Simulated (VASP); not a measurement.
# LiTaO3: the band gap up a ladder of functionals, part 4 of 4

How does the gap of LiTaO3 depend on the functional? The start is a cell from a database of measured crystal structures.

VASP 6.6.1, plane waves and PAW; the level of theory is named at each step.

So far, least gap on mesh and path (eV): step 2 (bands, level LDA, k 3×3×3) 3.74; step 3 (bands, level PBE, k 3×3×3) 3.87; step 4 (bands, level TB-mBJ, k 3×3×3) 5.16; step 7 (bands, level HSE06, k 3×3×3 (run 2)) 5.38.

## 8. Bands with PBE + SOC

This step: PBE, spin-orbit coupling; plane waves and PAW (Li_sv, Ta_pv, O) (VASP 6.6.1).

Spin-orbit coupling needs spinors and the noncollinear program, where each band holds one electron.

File INCAR:

```
SYSTEM = LiTaO3
PREC = Accurate
ENCUT = 650
EDIFF = 1E-06
NELM = 100
ISMEAR = 0
SIGMA = 0.02
LREAL = .FALSE.
ALGO = Normal
GGA = PE
LNONCOLLINEAR = .TRUE.
MAGMOM = 0 0 0 0 0 0 0 0 0 0 0 0 0 0 0 0 0 0 0 0 0 0 0 0 0 0 0 0 0 0
NBANDS = 84
GGA_COMPAT = .FALSE.
LASPH = .TRUE.
LSORBIT = .TRUE.
LMAXMIX = 4
LORBIT = 11
LWAVE = .FALSE.
LCHARG = .FALSE.
KPAR = 8
```

File POSCAR:

```
LiTaO3
1.0
    2.5770000000      1.4878316437      4.5943333333
   -2.5770000000      1.4878316437      4.5943333333
    0.0000000000     -2.9756632874      4.5943333333
Li Ta O
2 2 6
Direct
    0.2808000000      0.2808000000      0.2808000000
    0.7808000000      0.7808000000      0.7808000000
    0.0009000000      0.0009000000      0.0009000000
    0.5009000000      0.5009000000      0.5009000000
    0.1192700000      0.3637000000      0.7264300000
    0.7264300000      0.1192700000      0.3637000000
    0.3637000000      0.7264300000      0.1192700000
    0.2264300000      0.8637000000      0.6192700000
    0.8637000000      0.6192700000      0.2264300000
    0.6192700000      0.2264300000      0.8637000000
```

File KPOINTS:

```
Automatic mesh
0
Gamma
4 4 4
0 0 0
```

File KPOINTS_OPT:

```
Line mode
12
Line-mode
Reciprocal
  0.00000000   0.00000000   0.00000000 GAMMA
  0.50000000   0.00000000   0.00000000 L

  0.50000000   0.00000000   0.00000000 L
  0.50000000   0.23658182  -0.23658182 B1

  0.76341818   0.50000000   0.23658182 B
  0.50000000   0.50000000   0.50000000 Z

  0.50000000   0.50000000   0.50000000 Z
  0.00000000   0.00000000   0.00000000 GAMMA

  0.00000000   0.00000000   0.00000000 GAMMA
  0.36829091   0.00000000  -0.36829091 X

  0.63170909   0.36829091   0.00000000 Q
  0.50000000   0.50000000   0.00000000 F

  0.50000000   0.50000000   0.00000000 F
  0.63170909   0.63170909   0.23658182 P1

  0.63170909   0.63170909   0.23658182 P1
  0.50000000   0.50000000   0.50000000 Z

  0.50000000   0.00000000   0.00000000 L
  0.76341818   0.36829091   0.36829091 P
```

Potentials, in the order of the species: Li_sv, Ta_pv and O (PBE family, release 64).

Launch:

```bash
$ mpirun -np 8 vasp_ncl
```

What it wrote:

```text
[banner, memory and clock lines left out]
running    8 mpi-ranks, on    1 nodes
[...]
[... a notice as in an earlier step ...]

 LDA part: xc-table for (Slater+PW92), standard interpolation
 POSCAR, INCAR and KPOINTS ok, starting setup
[...]
entering main loop
       N       E                     dE             d eps       ncg     rms          rms(c)
DAV:   1     0.696040172635E+03    0.69604E+03   -0.38381E+04  3360   0.189E+03
DAV:   2    -0.288233685094E+02   -0.72486E+03   -0.68554E+03  3824   0.508E+02
DAV:   3    -0.983254964843E+02   -0.69502E+02   -0.68852E+02  4236   0.154E+02
DAV:   4    -0.101886659589E+03   -0.35612E+01   -0.35461E+01  5328   0.286E+01
[...]
DAV:  12    -0.855711688092E+02   -0.10185E-03   -0.31772E-04  4016   0.110E-01    0.340E-02
DAV:  13    -0.855712021473E+02   -0.33338E-04   -0.63137E-05  4224   0.446E-02    0.737E-03
DAV:  14    -0.855712031006E+02   -0.95330E-06   -0.49303E-06  4620   0.117E-02
   1 F= -.85571203E+02 E0= -.85571203E+02  d E =-.147670E-12  mag=    -0.0000     0.0000    -0.0000
 Start KPOINTS_OPT (optional k-point list driver)
k-point batch [1-20\108]
       N       E                     dE             ncg
DAV:   1     0.367062455656E+03   -0.21618E+05     3360
DAV:   2    -0.133546205728E+05   -0.13722E+05     3752
DAV:   3    -0.146181999034E+05   -0.12636E+04     4272
DAV:   4    -0.146961819468E+05   -0.77982E+02     5304
[...]
DAV:   8    -0.147052344416E+05   -0.39322E-03     4928
DAV:   9    -0.147052344465E+05   -0.48493E-05     3048
DAV:  10    -0.147052344467E+05   -0.22559E-06     2440
[...]
k-point batch [101-108\108]
       N       E                     dE             ncg
DAV:   1     0.185428616110E+05   -0.13878E+05     1344
DAV:   2     0.129813858045E+05   -0.55615E+04     1512
DAV:   3     0.124844589357E+05   -0.49693E+03     1656
DAV:   4     0.124546542181E+05   -0.29805E+02     2008
[...]
DAV:   8     0.124507239738E+05   -0.16038E-03     2008
DAV:   9     0.124507239691E+05   -0.47056E-05     1440
DAV:  10     0.124507239689E+05   -0.17645E-06     1056
```

The job ended after 5 min (8 MPI ranks of Intel Xeon 6975P-C (Granite Rapids), shared host; peak memory 8 GiB; 40 min of CPU time).

From OUTCAR (step 8):

```text
  Total        3.8574916      3.8574916      3.7997884     -0.0000000      0.0000000     -0.0000000
  in kB       58.4754554     58.4754554     57.6007365     -0.0000000      0.0000000     -0.0000000
  external PRESSURE =      58.1838824 kB  Pullay stress =       0.0000000 kB

 POSITION                                       TOTAL-FORCE (eV/Angst)
 -----------------------------------------------------------------------------------
      0.00000      0.00000      3.87027         0.000000      0.000000      0.048980
      0.00000      0.00000     10.76177         0.000000      0.000000      0.048980
      0.00000      0.00000      0.01240         0.000000      0.000000     -0.202117
      0.00000      0.00000      6.90390         0.000000      0.000000     -0.202117
     -0.62990     -1.44303      5.55639        -0.247920      0.138277      0.051046
      1.56465      0.17601      5.55639         0.004209     -0.283843      0.051046
     -0.93476      1.26702      5.55639         0.243711      0.145567      0.051046
     -1.64224     -0.22081      7.85355        -0.243711      0.145567      0.051046
      0.62990      1.53263      7.85355         0.247920      0.138277      0.051046
      1.01235     -1.31182      7.85355        -0.004209     -0.283843      0.051046
 -----------------------------------------------------------------------------------
    total drift:                               -0.000000      0.000000      0.000094

  FREE ENERGIE OF THE ION-ELECTRON SYSTEM (eV)
  ---------------------------------------------------
  free  energy   TOTEN  =       -85.5712031006 eV

  energy  without entropy=      -85.5712031006  energy(sigma->0) =      -85.57120310

 magnetization (x)
# of ion       s       p       d       tot
------------------------------------------
    1       -0.000   0.000   0.000  -0.000
    2       -0.000   0.000   0.000  -0.000
    3        0.000   0.000   0.000   0.000
    4        0.000   0.000   0.000   0.000
    5       -0.000  -0.000   0.000  -0.000
    6        0.000   0.000   0.000   0.000
    7       -0.000  -0.000   0.000  -0.000
    8       -0.000  -0.000   0.000  -0.000
    9       -0.000  -0.000   0.000  -0.000
   10        0.000   0.000   0.000   0.000
--------------------------------------------------
tot          0.000   0.000   0.000   0.000

 magnetization (y)
# of ion       s       p       d       tot
------------------------------------------
    1        0.000  -0.000   0.000  -0.000
    2        0.000   0.000   0.000   0.000
    3        0.000  -0.000   0.000  -0.000
    4        0.000   0.000   0.000   0.000
    5       -0.000  -0.000   0.000  -0.000
    6       -0.000  -0.000   0.000  -0.000
    7        0.000   0.000   0.000   0.000
    8       -0.000  -0.000   0.000  -0.000
    9        0.000   0.000   0.000   0.000
   10        0.000   0.000   0.000   0.000
--------------------------------------------------
tot          0.000  -0.000   0.000  -0.000

 magnetization (z)
# of ion       s       p       d       tot
------------------------------------------
    1        0.000  -0.000   0.000   0.000
    2       -0.000   0.000   0.000  -0.000
    3       -0.000   0.000  -0.000   0.000
    4        0.000  -0.000   0.000  -0.000
    5       -0.000  -0.000   0.000  -0.000
    6       -0.000  -0.000   0.000  -0.000
    7       -0.000  -0.000   0.000  -0.000
    8        0.000   0.000   0.000   0.000
    9        0.000   0.000   0.000   0.000
   10        0.000   0.000   0.000   0.000
--------------------------------------------------
tot         -0.000  -0.000   0.000  -0.000

[... 1 part as in an earlier step ...]

[... 2 further parts left out ...]
[key lines of the parts left out:]
E-fermi :   1.8548
```

At this level the cell is under a pressure of 5.8 GPa, so at these settings it is away from equilibrium.

Electronic bands along the path, in eV, zero at the valence-band top; v1 is the highest filled band, c1 the lowest empty one:

```csv
point,v4,v3,v2,v1,c1,c2,c3,c4
Γ,-0.06,-0.06,-0.02,-0.02,3.72,3.72,3.83,3.83
L,-0.27,-0.27,-0.25,-0.25,4.52,4.52,4.61,4.61
B1,-0.35,-0.35,-0.31,-0.31,4.25,4.25,4.46,4.46
jump to B,-0.35,-0.35,-0.31,-0.31,4.25,4.25,4.46,4.46
Z,-0.30,-0.30,-0.30,-0.30,5.11,5.11,5.11,5.11
Γ,-0.06,-0.06,-0.02,-0.02,3.72,3.72,3.83,3.83
X,-0.47,-0.43,-0.17,-0.16,3.89,4.07,4.50,4.60
jump to Q,-0.47,-0.43,-0.17,-0.16,3.89,4.07,4.50,4.60
F,-0.45,-0.45,-0.28,-0.28,3.85,3.85,4.53,4.53
P1,-0.53,-0.51,-0.18,-0.18,4.23,4.24,4.57,4.59
Z,-0.30,-0.30,-0.30,-0.30,5.11,5.11,5.11,5.11
jump to L,-0.27,-0.27,-0.25,-0.25,4.52,4.52,4.61,4.61
P,-0.53,-0.51,-0.18,-0.18,4.23,4.24,4.57,4.59
```

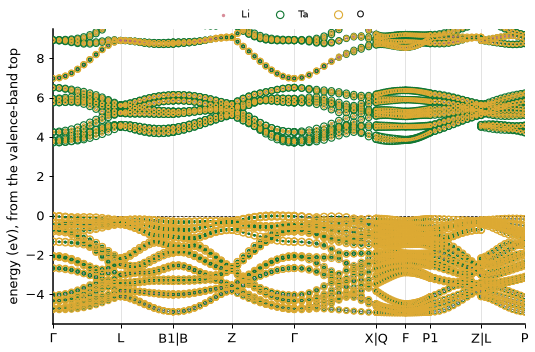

Electronic bands along the path; dots are coloured as in the legend, and their area grows with the weight.

The gap is 3.72 eV, indirect. The direct gap lies only 0.024 eV higher. Against PBE that is -0.15 eV, on another mesh; this run took 8.6 times the core time.

## 9. Bands with TB-mBJ + SOC

This step: TB-mBJ, spin-orbit coupling; plane waves and PAW (Li_sv, Ta_pv, O) (VASP 6.6.1).

Changes to INCAR since step 8:

```diff
@@ -4,3 +4,3 @@
 EDIFF = 1E-06
-NELM = 100
+NELM = 150
 ISMEAR = 0
@@ -9,3 +9,4 @@
 ALGO = Normal
-GGA = PE
+METAGGA = MBJ
+LASPH = .TRUE.
 LNONCOLLINEAR = .TRUE.
@@ -14,3 +15,2 @@
 GGA_COMPAT = .FALSE.
-LASPH = .TRUE.
 LSORBIT = .TRUE.
```

POSCAR is that of step 8.

KPOINTS is that of step 8.

KPOINTS_OPT is that of step 8.

Launch:

```bash
$ mpirun -np 8 vasp_ncl
```

What it wrote:

```text
[banner, memory and clock lines left out]
running    8 mpi-ranks, on    1 nodes
[...]
[... a notice as in an earlier step ...]

 [... a notice as in an earlier step ...]

 LDA part: xc-table for (None), standard interpolation
 POSCAR, INCAR and KPOINTS ok, starting setup
[...]
entering main loop
       N       E                     dE             d eps       ncg     rms          rms(c)
DAV:   1     0.239202450854E+04    0.23920E+04   -0.38200E+04  3360   0.189E+03
DAV:   2     0.167184200366E+04   -0.72018E+03   -0.68129E+03  3816   0.506E+02
DAV:   3     0.160134596998E+04   -0.70496E+02   -0.69807E+02  4220   0.155E+02
DAV:   4     0.159761866012E+04   -0.37273E+01   -0.37117E+01  5376   0.291E+01
[...]
DAV:  47     0.161992016235E+04    0.36149E-04   -0.14682E-09  2140   0.251E-04    0.773E-05
DAV:  48     0.161992015595E+04   -0.63994E-05   -0.43466E-10  2100   0.123E-04    0.655E-05
DAV:  49     0.161992015601E+04    0.52308E-07   -0.16505E-10  2100   0.608E-05
   1 F= 0.16199202E+04 E0= 0.16199202E+04  d E =-.104334E-16  mag=     0.0000    -0.0000    -0.0000
 Start KPOINTS_OPT (optional k-point list driver)
k-point batch [1-20\108]
       N       E                     dE             ncg
DAV:   1     0.187488746943E+04   -0.20111E+05     3360
DAV:   2    -0.124939534430E+05   -0.14369E+05     3812
DAV:   3    -0.138029175441E+05   -0.13090E+04     4232
DAV:   4    -0.139007415045E+05   -0.97824E+02     4984
[...]
DAV:   8    -0.139194733752E+05   -0.20038E-03     4632
DAV:   9    -0.139194733794E+05   -0.42673E-05     3280
DAV:  10    -0.139194733796E+05   -0.16138E-06     2472
[...]
k-point batch [101-108\108]
       N       E                     dE             ncg
DAV:   1     0.191460152179E+05   -0.13275E+05     1344
DAV:   2     0.133327864076E+05   -0.58132E+04     1528
DAV:   3     0.128148328326E+05   -0.51795E+03     1644
DAV:   4     0.127757962914E+05   -0.39037E+02     2000
[...]
DAV:   8     0.127681787067E+05   -0.88291E-04     1936
DAV:   9     0.127681787048E+05   -0.19161E-05     1328
DAV:  10     0.127681787047E+05   -0.60803E-07      968
```

Elapsed: 15 min, on 8 MPI ranks; peak memory 9.4 GiB.

Parts of OUTCAR (step 9):

```text
  Total      -81.3805663    -81.3805663    -80.1384313      0.0000000     -0.0000000      0.0000000
  in kB    -1233.6425167  -1233.6425167  -1214.8130755      0.0000000     -0.0000000      0.0000000
  external PRESSURE =   -1227.3660363 kB  Pullay stress =       0.0000000 kB

 POSITION                                       TOTAL-FORCE (eV/Angst)
 -----------------------------------------------------------------------------------
      0.00000      0.00000      3.87027         0.000000      0.000000     -0.133503
      0.00000      0.00000     10.76177         0.000000     -0.000000     -0.133503
      0.00000      0.00000      0.01240         0.000000      0.000000     -1.817435
      0.00000      0.00000      6.90390         0.000000      0.000000     -1.817435
     -0.62990     -1.44303      5.55639        -0.749934      0.820437      0.650313
      1.56465      0.17601      5.55639        -0.335552     -1.059680      0.650313
     -0.93476      1.26702      5.55639         1.085486      0.239244      0.650313
     -1.64224     -0.22081      7.85355        -1.085486      0.239244      0.650313
      0.62990      1.53263      7.85355         0.749934      0.820437      0.650313
      1.01235     -1.31182      7.85355         0.335552     -1.059680      0.650313
 -----------------------------------------------------------------------------------
    total drift:                               -0.000000      0.000000     -2.142633

  FREE ENERGIE OF THE ION-ELECTRON SYSTEM (eV)
  ---------------------------------------------------
  free  energy   TOTEN  =      1619.9201560061 eV

  energy  without entropy=     1619.9201560061  energy(sigma->0) =     1619.92015601

 magnetization (x)
# of ion       s       p       d       tot
------------------------------------------
    1       -0.000   0.000   0.000  -0.000
    2       -0.000   0.000   0.000  -0.000
    3       -0.000   0.000  -0.000  -0.000
    4       -0.000   0.000   0.000  -0.000
    5        0.000  -0.000   0.000  -0.000
    6       -0.000  -0.000   0.000  -0.000
    7       -0.000   0.000   0.000   0.000
    8       -0.000   0.000   0.000   0.000
    9        0.000  -0.000   0.000  -0.000
   10       -0.000  -0.000   0.000  -0.000
--------------------------------------------------
tot          0.000  -0.000  -0.000  -0.000

 magnetization (y)
# of ion       s       p       d       tot
------------------------------------------
    1        0.000  -0.000   0.000  -0.000
    2        0.000   0.000   0.000   0.000
    3        0.000   0.000   0.000   0.000
    4        0.000   0.000  -0.000  -0.000
    5        0.000   0.000   0.000   0.000
    6        0.000  -0.000   0.000  -0.000
    7       -0.000  -0.000   0.000  -0.000
    8        0.000   0.000   0.000   0.000
    9       -0.000  -0.000   0.000  -0.000
   10       -0.000   0.000   0.000   0.000
--------------------------------------------------
tot         -0.000  -0.000   0.000  -0.000

 magnetization (z)
# of ion       s       p       d       tot
------------------------------------------
    1       -0.000  -0.000   0.000  -0.000
    2        0.000   0.000   0.000   0.000
    3        0.000   0.000  -0.000   0.000
    4       -0.000  -0.000   0.000  -0.000
    5        0.000  -0.000   0.000  -0.000
    6        0.000  -0.000   0.000  -0.000
    7        0.000  -0.000   0.000  -0.000
    8       -0.000   0.000   0.000   0.000
    9       -0.000   0.000   0.000   0.000
   10       -0.000   0.000   0.000   0.000
--------------------------------------------------
tot          0.000  -0.000   0.000  -0.000

[... 2 parts as in an earlier step ...]

[... 1 further part left out ...]
[key lines of the parts left out:]
E-fermi :   2.7152
```

Electronic bands along the path, in eV, zero at the valence-band top; v1 is the highest filled band, c1 the lowest empty one:

| point | v4 | v3 | v2 | v1 | c1 | c2 | c3 | c4 |
| --- | --- | --- | --- | --- | --- | --- | --- | --- |
| Γ | -0.05 | -0.05 | -0.02 | -0.02 | 4.98 | 4.98 | 5.10 | 5.10 |
| L | -0.21 | -0.21 | -0.20 | -0.20 | 5.71 | 5.71 | 5.81 | 5.81 |
| B1 | -0.27 | -0.27 | -0.24 | -0.24 | 5.42 | 5.42 | 5.66 | 5.66 |
| jump to B | -0.27 | -0.27 | -0.24 | -0.24 | 5.42 | 5.42 | 5.66 | 5.66 |
| Z | -0.25 | -0.25 | -0.24 | -0.24 | 6.30 | 6.30 | 6.30 | 6.30 |
| Γ | -0.05 | -0.05 | -0.02 | -0.02 | 4.98 | 4.98 | 5.10 | 5.10 |
| X | -0.43 | -0.40 | -0.12 | -0.11 | 5.11 | 5.30 | 5.69 | 5.81 |
| jump to Q | -0.43 | -0.40 | -0.12 | -0.11 | 5.11 | 5.30 | 5.69 | 5.81 |
| F | -0.47 | -0.47 | -0.19 | -0.19 | 5.10 | 5.10 | 5.71 | 5.71 |
| P1 | -0.50 | -0.48 | -0.12 | -0.12 | 5.42 | 5.44 | 5.75 | 5.75 |
| Z | -0.25 | -0.25 | -0.24 | -0.24 | 6.30 | 6.30 | 6.30 | 6.30 |
| jump to L | -0.21 | -0.21 | -0.20 | -0.20 | 5.71 | 5.71 | 5.81 | 5.81 |
| P | -0.50 | -0.48 | -0.12 | -0.12 | 5.42 | 5.44 | 5.75 | 5.75 |

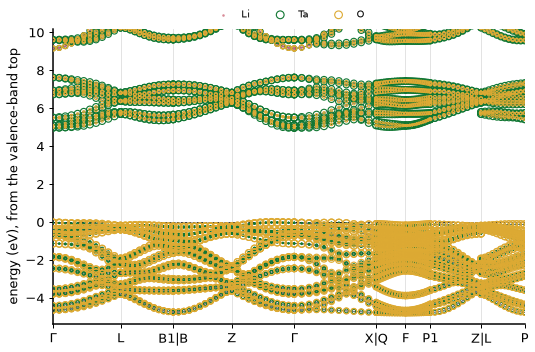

Electronic bands along the path; dots are coloured as in the legend, and their area grows with the weight.

The gap is 4.98 eV, indirect. The direct gap lies only 0.020 eV higher. Against TB-mBJ that is -0.18 eV, on another mesh; this run took 15 times the core time.

## 10. The ladder as a table

This step: ladder of functionals on one cell; plane waves and PAW (VASP 6.6.1).

No new run; the numbers come from the runs before.

A gap of 0 means none; cost is the wall time of each run, as given at its step, times its ranks, without the set-up around it. Results by level, by row:

```csv
level,gap (eV),least direct gap (eV),pressure (GPa),cost (core minutes)
LDA,3.741,3.762,-4.4,4.53
PBE,3.871,3.891,5.59,4.67
TB-mBJ,5.162,5.178,-,7.87
HSE06,5.376,5.376,-,10.8
PBE + SOC,3.722,3.746,5.82,40.1
TB-mBJ + SOC,4.982,5.002,-,117
```

## 11. Results

* gap, LDA: 3.74 eV
* gap, PBE: 3.87 eV
* gap, TB-mBJ: 5.16 eV
* gap, HSE06: 5.38 eV
* gap, PBE + SOC: 3.72 eV
* gap, TB-mBJ + SOC: 4.98 eV

**Reading.** For LiTaO3, without spin-orbit coupling, the functional decides between a gap of 3.74 eV (LDA) and 5.38 eV (HSE06), while across these levels the cost spans a factor of 2.4. HSE06 moves the gap by +1.51 eV from PBE, at about 2.3 times the core time, though on fewer points of the path. Spin-orbit coupling changes the PBE gap by -0.15 eV (the two runs use different meshes). Adding the spin-orbit shift of PBE (-0.15 eV) to levels run without it gives estimates of 5.23 eV for HSE06; the shift need not carry over unchanged. TB-mBJ lands -0.21 eV from HSE06 at 73 % of its cost. The levels disagree on whether the gap is direct: it is with HSE06. All levels use one geometry, and one mesh but for spin-orbit runs, kept coarse to afford the hybrids, so no gap here is fully converged. Costs come from a shared host, and the hybrids use PRECFOCK = Fast. These are single-particle gaps of a static lattice, without excitons or temperature.

## Going back: a gap that belongs to the k points

The run discussed here is shown in an earlier part, not in this one.

The gap of the band run of LiTaO3 at HSE06 is read on a 3×3×3 mesh. That only samples the bands. Where the band edges lie between the points the gap comes out too wide, and bands that touch or cross can seem to have a gap. VASP doesn't warn of that.

Below, "first run" is the band run of LiTaO3 at HSE06, whose input and log are not printed here. The reruns are single points on the cell at which that run ended, with a narrow smearing. KPOINTS_OPT then adds 5×5×5 grids round the band edges found so far. The grids follow the edges, and get three times finer whenever they enclose them. Each hybrid run starts from fresh semilocal orbitals, whose time isn't counted. Changes from the first run's INCAR to the rerun's:

```diff
-SIGMA = 0.02
+SIGMA = 0.01
```

The runs side by side:

| run | k mesh | extra k points | gap (eV) | direct gap (eV) | wall time |
| --- | --- | --- | --- | --- | --- |
| first run | 3×3×3 | 0 | 5.376 | 5.376 | 81 s on 8 ranks |
| the same again | 3×3×3 | 0 | 5.376 | 5.376 | 2.3 min on 8 ranks |
| test | 3×3×3 | 0 | 5.376 | 5.376 | 2.3 min on 8 ranks |
| test | 3×3×3 | 125 | 5.357 | 5.376 | 56 min on 8 ranks |
| test | 3×3×3 | 250 | 5.353 | 5.376 | 1.7 h on 8 ranks |
| rerun | 3×3×3 | 250 | 5.350 | 5.376 | 2.1 h on 8 ranks |

The last two rows agree within 0.003 eV, so the tabulated values have converged to about that. The first run was on 8 MPI ranks of Intel Xeon 6975P-C (Granite Rapids), shared host. The later ones used another build of VASP 6.6.1, on AMD EPYC (Zen 4 and Zen 5) in virtual machines on shared hosts, so their times compare only roughly.

The gap is 5.350 eV, where the first sampling gave 5.376 eV. The valence top lies at (-0.185, -0.148, -0.148) and the conduction bottom at (0, 0, 0), so the gap is indirect, 26 meV below the smallest direct one found. That replaces what is said above of this gap's size, kind and place. The search is local, so a pocket that none of the meshes came near could still be missed. Any other gap in this study is an upper bound in the same way, and wasn't redone in this section.

[Lines on the potential files, build, host, timing and source positions are cut from VASP's logs without a mark.]

[Logs are printed without paths, hosts, clocks, repeated set-up lines and the standing remarks that a program may print on its own settings, such as how far it seeks lower states.]

[Hosts, paths, dates, database ids (printed as entryN), source tags and the programs' standing remarks are cut or masked in the printed files.]

[In band tables of VASP the shares of atoms and orbitals are scaled to a sum of 1 inside the atoms' spheres.]
